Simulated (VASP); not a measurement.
# Geometry relaxation of TiBr₃ (part 5 of 6)

Continued. System: TiBr₃ (8 atoms in the cell). Method: Kohn-Sham DFT of a periodic cell, PBE, VASP PAW PBE potentials, recommended, no spin polarisation (VASP 6.6.1); cutoff 520 eV, 4×4×4 k-mesh, Gaussian smearing of 0.15 eV. The structure was built on a prototype by a generator; it need not be a known phase.

Geometry of the input (Å; fractional positions):
```
7.3851  -0.0921  0.0386
-3.7723  6.5309  -0.0398
0.0310  -0.0190  5.9660
Ti 0.9787  0.0055  0.0514
Ti 0.9690  0.9722  0.4936
Br 0.7514  0.7207  0.2145
Br 0.7134  0.9869  0.7721
Br 0.9857  0.7148  0.7580
Br 0.0225  0.2911  0.2527
Br 0.2822  0.9866  0.2627
Br 0.3312  0.3199  0.7008
```

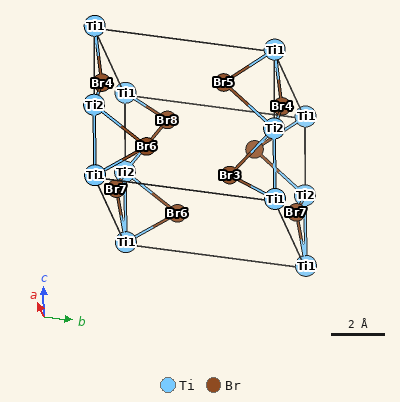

*The geometry at step 12, counting from 0 (ball-and-stick view of the cell of the calculation, seen at an oblique angle; atoms are numbered from 1 in the order of the input).*

**Parts of OUTCAR, continued**
```
------------------------ aborting loop because EDIFF is reached ----------------------------------------

  FORCE on cell =-STRESS in cart. coord.  units (eV):
  Direction    XX          YY          ZZ          XY          YZ          ZX
  --------------------------------------------------------------------------------------
  -------------------------------------------------------------------------------------
  Total        0.0271570      0.0526586      0.0701123     -0.0382580     -0.0261319      0.0108730
  in kB        0.1543961      0.2993801      0.3986100     -0.2175082     -0.1485677      0.0618163
  external PRESSURE =       0.2841287 kB  Pullay stress =       0.0000000 kB

 VOLUME and BASIS-vectors are now :
 -----------------------------------------------------------------------------
  energy-cutoff  :      520.00
  volume of cell :      281.81
      direct lattice vectors                 reciprocal lattice vectors
     7.421952916 -0.076629126  0.044499263     0.135575483  0.080628489 -0.001266611
    -3.783292238  6.361691983  0.009425288     0.001638060  0.158166286 -0.000841860
     0.037327787  0.031579892  6.005768952    -0.001007106 -0.000845632  0.166517278

 POSITION                                       TOTAL-FORCE (eV/Angst)
 -----------------------------------------------------------------------------------
     -3.75570      6.35838      0.09953         0.006929      0.003628     -0.006292
      0.05114      0.01573      2.91970        -0.003274      0.001576      0.004640
      2.63377      4.44859      1.58285         0.004574     -0.002324     -0.003120
      1.63442      6.30988      4.57318        -0.002433      0.003215      0.006880
      4.72193      4.51909      4.56577        -0.003830      0.005933      0.020577
     -1.01446      1.84256      1.50047        -0.020958      0.011078     -0.019321
      2.15809      0.01783      1.49334        -0.013053     -0.005718     -0.012921
      1.09642      1.79823      4.49290         0.032045     -0.017387      0.009557
 -----------------------------------------------------------------------------------
    total drift:                               -0.102842     -0.002885      0.006875

  FREE ENERGIE OF THE ION-ELECTRON SYSTEM (eV)
  ---------------------------------------------------
  free  energy   TOTEN  =       -35.6552618214 eV

  energy  without entropy=      -35.5960582221  energy(sigma->0) =      -35.62566002

--------------------------------------- Ionic step       42  -------------------------------------------

 number of electron      66.0000003 magnetization

 Free energy of the ion-electron system (eV)
  ---------------------------------------------------
  ext. energy  EPLUGINS =         0.00000000
  ---------------------------------------------------
  free energy    TOTEN  =       -35.65536079 eV

  energy without entropy =      -35.59609042  energy(sigma->0) =      -35.62572561

 E-fermi :   1.3905     XC(G=0):  -7.4099     alpha+bet : -6.4544

 val. band max:        1.3814977961   @ k =  -0.0000   0.5000   0.5000
 cond. band min:       1.4921611118   @ k =  -0.0000   0.5000   0.5000
 fundamental gap:      0.1106633157
 Fermi energy:         1.3905232121

 k-point     1 :       0.0000    0.0000    0.0000
  band No.  band energies     occupation
      1     -56.9604      2.00000
      2     -56.9260      2.00000
      3     -33.3701      2.00000
      4     -33.3659      2.00000
      5     -33.3273      2.00000
      6     -33.3229      2.00000
      7     -33.0263      2.00000
      8     -32.7101      2.00000
      9     -14.7406      2.00000
     10     -14.2394      2.00000
     11     -14.2353      2.00000
     12     -13.9927      2.00000
     13     -13.9435      2.00000
     14     -13.9364      2.00000
     15      -4.4349      2.00000
     16      -4.1582      2.00000
     17      -3.5140      2.00000
     18      -3.4667      2.00000
     19      -3.0034      2.00000
     20      -2.7349      2.00000
     21      -2.7324      2.00000
     22      -2.5116      2.00000
     23      -2.4884      2.00000
     24      -2.4820      2.00000
     25      -2.4731      2.00000
     26      -2.3345      2.00000
     27      -2.3264      2.00000
     28      -2.0165      2.00000
     29      -1.2106      2.00000
     30      -1.1801      2.00000
     31      -0.9250      2.00000
     32      -0.8698      2.00000
     33       0.3786      2.00000
     34       1.7096      0.00262
     35       1.7221      0.00177
     36       1.7746      0.00029
     37       1.7808      0.00023
     38       2.7057      0.00000
     39       2.7156      0.00000

 k-point     2 :       0.2500   -0.0000    0.0000
  band No.  band energies     occupation
      1     -56.9604      2.00000
      2     -56.9260      2.00000
      3     -33.3701      2.00000
      4     -33.3659      2.00000
      5     -33.3273      2.00000
      6     -33.3229      2.00000
      7     -33.0263      2.00000
      8     -32.7101      2.00000
      9     -14.7176      2.00000
     10     -14.2549      2.00000
     11     -14.2444      2.00000
     12     -13.9902      2.00000
     13     -13.9480      2.00000
     14     -13.9380      2.00000
     15      -4.3607      2.00000
     16      -4.1056      2.00000
     17      -3.4815      2.00000
     18      -3.3989      2.00000
     19      -3.0311      2.00000
     20      -2.8427      2.00000
     21      -2.7731      2.00000
     22      -2.5411      2.00000
     23      -2.5098      2.00000
     24      -2.4535      2.00000
     25      -2.4156      2.00000
     26      -2.3928      2.00000
     27      -2.3668      2.00000
     28      -1.8494      2.00000
     29      -1.4711      2.00000
     30      -1.2847      2.00000
     31      -0.9306      2.00000
     32      -0.8295      2.00000
     33       0.3854      2.00000
     34       1.6418      0.01783
     35       1.7118      0.00245
     36       1.7734      0.00031
     37       1.7799      0.00024
     38       2.7343      0.00000
     39       2.8065      0.00000

 k-point     3 :       0.5000   -0.0000    0.0000
  band No.  band energies     occupation
      1     -56.9604      2.00000
      2     -56.9260      2.00000
      3     -33.3701      2.00000
      4     -33.3659      2.00000
      5     -33.3273      2.00000
      6     -33.3229      2.00000
      7     -33.0263      2.00000
      8     -32.7101      2.00000
      9     -14.6920      2.00000
     10     -14.2768      2.00000
     11     -14.2506      2.00000
     12     -13.9879      2.00000
     13     -13.9518      2.00000
     14     -13.9396      2.00000
     15      -4.2839      2.00000
     16      -4.0454      2.00000
     17      -3.4487      2.00000
     18      -3.2045      2.00000
     19      -3.1506      2.00000
     20      -2.9493      2.00000
     21      -2.8014      2.00000
     22      -2.6231      2.00000
     23      -2.5481      2.00000
     24      -2.4439      2.00000
     25      -2.4318      2.00000
     26      -2.3683      2.00000
     27      -2.3572      2.00000
     28      -1.7927      2.00000
     29      -1.6312      2.00000
     30      -1.3603      2.00000
     31      -0.9919      2.00000
     32      -0.7412      2.00000
     33       0.3815      2.00000
     34       1.5553      0.12028
     35       1.7073      0.00282
     36       1.7721      0.00032
     37       1.7790      0.00025
     38       2.7491      0.00000
     39       2.9081      0.00000

 k-point     4 :       0.0000    0.2500   -0.0000
  band No.  band energies     occupation
      1     -56.9604      2.00000
      2     -56.9260      2.00000
      3     -33.3701      2.00000
      4     -33.3659      2.00000
      5     -33.3273      2.00000
      6     -33.3229      2.00000
      7     -33.0263      2.00000
      8     -32.7101      2.00000
      9     -14.7172      2.00000
     10     -14.2575      2.00000
     11     -14.2424      2.00000
     12     -13.9897      2.00000
     13     -13.9469      2.00000
     14     -13.9396      2.00000
     15      -4.3601      2.00000
     16      -4.1047      2.00000
     17      -3.4762      2.00000
     18      -3.4039      2.00000
     19      -3.0312      2.00000
     20      -2.8444      2.00000
     21      -2.7733      2.00000
     22      -2.5425      2.00000
     23      -2.5090      2.00000
     24      -2.4564      2.00000
     25      -2.4110      2.00000
     26      -2.3945      2.00000
     27      -2.3664      2.00000
     28      -1.8469      2.00000
     29      -1.4698      2.00000
     30      -1.2901      2.00000
     31      -0.9312      2.00000
     32      -0.8277      2.00000
     33       0.3853      2.00000
     34       1.6418      0.01782
     35       1.7111      0.00251
     36       1.7731      0.00031
     37       1.7801      0.00024
     38       2.7321      0.00000
     39       2.8097      0.00000

 k-point     5 :       0.2500    0.2500   -0.0000
  band No.  band energies     occupation
      1     -56.9604      2.00000
      2     -56.9260      2.00000
      3     -33.3701      2.00000
      4     -33.3659      2.00000
      5     -33.3273      2.00000
      6     -33.3229      2.00000
      7     -33.0263      2.00000
      8     -32.7101      2.00000
      9     -14.6916      2.00000
     10     -14.2739      2.00000
     11     -14.2542      2.00000
     12     -13.9871      2.00000
     13     -13.9507      2.00000
     14     -13.9412      2.00000
     15      -4.2754      2.00000
     16      -4.0444      2.00000
     17      -3.4328      2.00000
     18      -3.2836      2.00000
     19      -3.1189      2.00000
     20      -2.9263      2.00000
     21      -2.8392      2.00000
     22      -2.6034      2.00000
     23      -2.5792      2.00000
     24      -2.4167      2.00000
     25      -2.3922      2.00000
     26      -2.3770      2.00000
     27      -2.3682      2.00000
     28      -1.7004      2.00000
     29      -1.6512      2.00000
     30      -1.4382      2.00000
     31      -0.9948      2.00000
     32      -0.7384      2.00000
     33       0.3811      2.00000
     34       1.5924      0.05706
     35       1.6760      0.00711
     36       1.7718      0.00032
     37       1.7791      0.00025
     38       2.7893      0.00000
     39       2.8740      0.00000

 [... the levels of 18 k-points are left out ...]

 k-point    24 :       0.2500   -0.2500    0.2500
  band No.  band energies     occupation
      1     -56.9574      2.00000
      2     -56.9290      2.00000
      3     -33.3655      2.00000
      4     -33.3613      2.00000
      5     -33.3319      2.00000
      6     -33.3275      2.00000
      7     -32.9927      2.00000
      8     -32.7451      2.00000
      9     -14.6344      2.00000
     10     -14.2482      2.00000
     11     -14.2378      2.00000
     12     -14.0940      2.00000
     13     -13.9485      2.00000
     14     -13.9430      2.00000
     15      -4.2381      2.00000
     16      -3.9008      2.00000
     17      -3.4899      2.00000
     18      -3.3745      2.00000
     19      -3.1179      2.00000
     20      -3.0867      2.00000
     21      -2.9957      2.00000
     22      -2.8814      2.00000
     23      -2.8473      2.00000
     24      -2.4187      2.00000
     25      -2.3619      2.00000
     26      -1.8875      2.00000
     27      -1.8633      2.00000
     28      -1.7313      2.00000
     29      -1.5804      2.00000
     30      -1.1788      2.00000
     31      -1.1263      2.00000
     32      -0.9839      2.00000
     33       0.8179      2.00000
     34       1.5834      0.06896
     35       1.6242      0.02757
     36       1.7337      0.00121
     37       1.7579      0.00053
     38       2.7044      0.00000
     39       2.8794      0.00000

 [... further k-points ...]

------------------------ aborting loop because EDIFF is reached ----------------------------------------

  FORCE on cell =-STRESS in cart. coord.  units (eV):
  Direction    XX          YY          ZZ          XY          YZ          ZX
  --------------------------------------------------------------------------------------
  -------------------------------------------------------------------------------------
  Total        0.0327325      0.0735865      0.0412748     -0.0398314     -0.0075808     -0.0112645
  in kB        0.1860077      0.4181672      0.2345506     -0.2263483     -0.0430791     -0.0640124
  external PRESSURE =       0.2795751 kB  Pullay stress =       0.0000000 kB

 VOLUME and BASIS-vectors are now :
 -----------------------------------------------------------------------------
  energy-cutoff  :      520.00
  volume of cell :      281.94
      direct lattice vectors                 reciprocal lattice vectors
     7.422335537 -0.077560092  0.044903158     0.135578646  0.080627754 -0.001262863
    -3.784259834  6.363508923  0.008400780     0.001657384  0.158132703 -0.000821143
     0.037637239  0.030798277  6.006984979    -0.001015790 -0.000823854  0.166483454

 POSITION                                       TOTAL-FORCE (eV/Angst)
 -----------------------------------------------------------------------------------
     -3.75645      6.36028      0.09849         0.006578      0.005994     -0.006697
      0.05124      0.01534      2.92032         0.001833      0.001324      0.003506
      2.63360      4.44927      1.58244         0.002156      0.008325     -0.006240
      1.63388      6.31044      4.57353         0.003671      0.001964      0.008690
      4.72181      4.51915      4.56707         0.008173     -0.002276      0.000955
     -1.01539      1.84286      1.49980        -0.002455      0.005521     -0.007758
      2.15777      0.01749      1.49350        -0.014727     -0.006903     -0.004322
      1.09754      1.79716      4.49399        -0.005228     -0.013949      0.011865
 -----------------------------------------------------------------------------------
    total drift:                               -0.128045      0.000663      0.003215

  FREE ENERGIE OF THE ION-ELECTRON SYSTEM (eV)
  ---------------------------------------------------
  free  energy   TOTEN  =       -35.6553607939 eV

  energy  without entropy=      -35.5960904186  energy(sigma->0) =      -35.62572561

 reached required accuracy - stopping structural energy minimisation
```

**CONTCAR**
```
TiBr3
   1.00000000000000
     7.4223355369307438   -0.0775600919172783    0.0449031582521008
    -3.7842598343508689    6.3635089233044440    0.0084007797587246
     0.0376372386994717    0.0307982774282308    6.0069849790980925
  Ti              Br
     2     6
Direct
     0.0033962871701085    0.9994612741355176    0.0149732072495115
     0.0044955378032910    0.0001127655535751    0.4861195674709690
     0.7137960136226315    0.7066412439403790    0.2571093335399919
     0.7245408914810181    0.9968399627631254    0.7545589612870650
     0.9987775793674334    0.7187008210269012    0.7518214136715684
     0.0090261726471833    0.2885019463449851    0.2492043879371320
     0.2920720612698041    0.0051156015322823    0.2464372572201449
     0.2880285566385219    0.2823181647032241    0.7455787716236235

  0.00000000E+00  0.00000000E+00  0.00000000E+00
  0.00000000E+00  0.00000000E+00  0.00000000E+00
  0.00000000E+00  0.00000000E+00  0.00000000E+00
  0.00000000E+00  0.00000000E+00  0.00000000E+00
  0.00000000E+00  0.00000000E+00  0.00000000E+00
  0.00000000E+00  0.00000000E+00  0.00000000E+00
  0.00000000E+00  0.00000000E+00  0.00000000E+00
  0.00000000E+00  0.00000000E+00  0.00000000E+00
```

**Trajectory as extended XYZ (Å, eV, eV/Å), 11 of the 42 frames kept, from step=0 to step=41**
```
8
Lattice="7.3851 -0.0921 0.0386 -3.7723 6.5309 -0.0398 0.0310 -0.0190 5.9660" Properties=species:S:1:pos:R:3:forces:R:3 step=0 energy=-33.83229
Ti    7.2084   -0.0550    0.3442    3.1472   2.4430  -3.1484
Ti    3.5038    6.2508    2.9438    1.4850   1.5560   0.7268
Br    2.8372    4.6333    1.2802   -2.1037  -4.3426   2.0386
Br    1.5699    6.3650    4.5944   -0.5209   0.1431  -0.3250
Br    4.6068    4.5631    4.5317   -0.0347   0.4658  -0.2741
Br   -0.9243    1.8944    1.4967   -0.5800   0.6461   0.7721
Br   -1.6296    6.4124    1.5389   -0.6835   0.1722  -0.3031
Br    1.2612    2.0451    4.1811   -0.7095  -1.0836   0.5132
8
Lattice="7.2569 -0.1163 -0.0155 -3.7298 6.4147 0.0262 -0.0130 0.0171 5.9755" Properties=species:S:1:pos:R:3:forces:R:3 step=4 energy=-35.31851
Ti    0.0315    0.0976    0.1345   -0.2609  -0.1126  -0.6125
Ti    3.5171    6.2424    2.9807   -0.4030   0.5074  -0.2307
Br    2.6514    4.3874    1.4168   -0.2456   0.1814   0.3267
Br    1.4710    6.2823    4.5955   -0.1280   0.1443  -0.2220
Br    4.4703    4.5525    4.5076    0.4332  -0.3647   0.2314
Br   -0.9673    1.8814    1.5650   -0.3110   0.0576  -0.1987
Br   -1.7047    6.3169    1.5612    1.1388   0.0455  -0.0781
Br    1.1199    1.8890    4.2561   -0.2234  -0.4589   0.7839
8
Lattice="7.4294 -0.1687 0.0781 -3.8656 6.3756 0.0013 0.0639 0.0391 6.0467" Properties=species:S:1:pos:R:3:forces:R:3 step=8 energy=-35.58459
Ti    0.0394    0.0674    0.0622    0.0730  -0.1404   0.0807
Ti    3.5699    6.2101    3.0464    0.2339   0.0267  -0.0629
Br    2.6512    4.3425    1.5534   -0.0969   0.2276   0.1868
Br    1.5373    6.2443    4.6623    0.1727  -0.0002  -0.0359
Br    4.6387    4.4630    4.6487    0.0200   0.0748  -0.0860
Br   -1.0211    1.8760    1.5502    0.0174  -0.1539  -0.1306
Br   -1.7030    6.2908    1.5468   -0.2616   0.1500  -0.1700
Br    1.1637    1.8261    4.4501   -0.1584  -0.1846   0.2179
8
Lattice="7.4058 -0.1074 0.0586 -3.8017 6.3342 0.0170 0.0489 0.0454 5.9904" Properties=species:S:1:pos:R:3:forces:R:3 step=12 energy=-35.64031
Ti    0.0434    0.0290    0.0737   -0.1809  -0.1060   0.0665
Ti   -3.7612    6.3505    2.9306   -0.0366   0.0849   0.0444
Br    2.6220    4.3861    1.5885   -0.0363   0.0655   0.0072
Br    1.5962    6.2573    4.6063    0.0331   0.0148  -0.0869
Br    4.6746    4.4785    4.5775    0.1045  -0.0209  -0.0355
Br   -1.0199    1.8587    1.5004   -0.0150  -0.0358   0.0136
Br   -1.6583    6.3142    1.4965    0.1928  -0.0019   0.0732
Br    1.1448    1.8152    4.4904   -0.0616  -0.0005  -0.0826
8
Lattice="7.4174 -0.1122 0.0621 -3.8118 6.3249 -0.0000 0.0514 0.0306 6.0021" Properties=species:S:1:pos:R:3:forces:R:3 step=16 energy=-35.65057
Ti    0.0242    0.0056    0.0871    0.0611  -0.0355  -0.0047
Ti    0.0515    0.0246    2.9217    0.0439  -0.0205  -0.0210
Br    2.6084    4.3851    1.5916    0.0023  -0.0384   0.0003
Br    1.6066    6.2371    4.5834   -0.0030   0.0256   0.0080
Br    4.6994    4.4522    4.5675   -0.0269   0.0008   0.0113
Br   -1.0241    1.8463    1.4952    0.0389   0.0154   0.0210
Br    2.1640   -0.0156    1.4880   -0.0714   0.0096  -0.0127
Br    1.1291    1.7915    4.4960   -0.0449   0.0429  -0.0022
8
Lattice="7.4066 -0.1039 0.0583 -3.7990 6.3335 0.0011 0.0482 0.0299 6.0059" Properties=species:S:1:pos:R:3:forces:R:3 step=20 energy=-35.65204
Ti    0.0271    0.0016    0.0879   -0.0011   0.0099   0.0020
Ti    0.0537    0.0238    2.9221   -0.0132  -0.0118   0.0018
Br    2.6088    4.3952    1.5911    0.0216   0.0105   0.0009
Br    1.6102    6.2525    4.5837   -0.0133   0.0303  -0.0120
Br    4.6948    4.4662    4.5673    0.0246  -0.0120   0.0345
Br   -1.0180    1.8493    1.4978    0.0261  -0.0281  -0.0106
Br    2.1547   -0.0113    1.4878   -0.0025   0.0103  -0.0266
Br    1.1222    1.7983    4.4978   -0.0422  -0.0092   0.0100
8
Lattice="7.4131 -0.0961 0.0587 -3.7956 6.3350 0.0013 0.0487 0.0304 6.0083" Properties=species:S:1:pos:R:3:forces:R:3 step=25 energy=-35.65300
Ti    0.0278    0.0003    0.0887   -0.0133  -0.0068  -0.0177
Ti    0.0535    0.0215    2.9230   -0.0048  -0.0146   0.0026
Br    2.6195    4.4035    1.5929    0.0070   0.0074  -0.0014
Br    1.6183    6.2665    4.5828    0.0333   0.0090   0.0017
Br    4.7086    4.4736    4.5753   -0.0141   0.0304  -0.0185
Br   -1.0106    1.8453    1.4973   -0.0110   0.0091  -0.0029
Br    2.1542   -0.0055    1.4849    0.0487   0.0112   0.0378
Br    1.1136    1.8003    4.5010   -0.0457  -0.0456  -0.0016
```

(Continued in part 6 of 6.)

The PBE cell relaxation behind this (8 atoms in its input) took 40 min (wall time) on 4 MPI ranks of AMD EPYC 7R13 (Zen 3). Launch command: `mpirun -np 4 vasp_std > vasp.out`. The host was shared, so the time is rough.

Follow-up:

The output of the VASP run above holds a warning:

```
You have a (more or less) 'small supercell' and for smaller cells
it is recommended to use the reciprocal-space projection scheme!
The real-space optimization is not efficient for small cells and it
is also less accurate ...
Therefore, set LREAL=.FALSE. in the INCAR file.
```

LREAL = Auto evaluates the projectors on a real-space grid. That approximation is meant to save time in large cells, and LREAL = .FALSE. avoids its error.

The run was repeated with this line in the INCAR, all else as before:

```
LREAL = .FALSE.
```

The warning no longer appears.

|  | first run | second run |
| --- | --- | --- |
| energy per atom, σ → 0 (eV) | -4.4532 | -4.4524 |
| relaxed volume per atom (Å³) | 35.24 | 35.12 |

Here the values hardly move, which could only be known by checking.

Both runs used VASP 6.6.1, the later one in a build with local bug fixes. The second took 54 min on one core of an Intel Xeon 6975P-C, on a shared host.
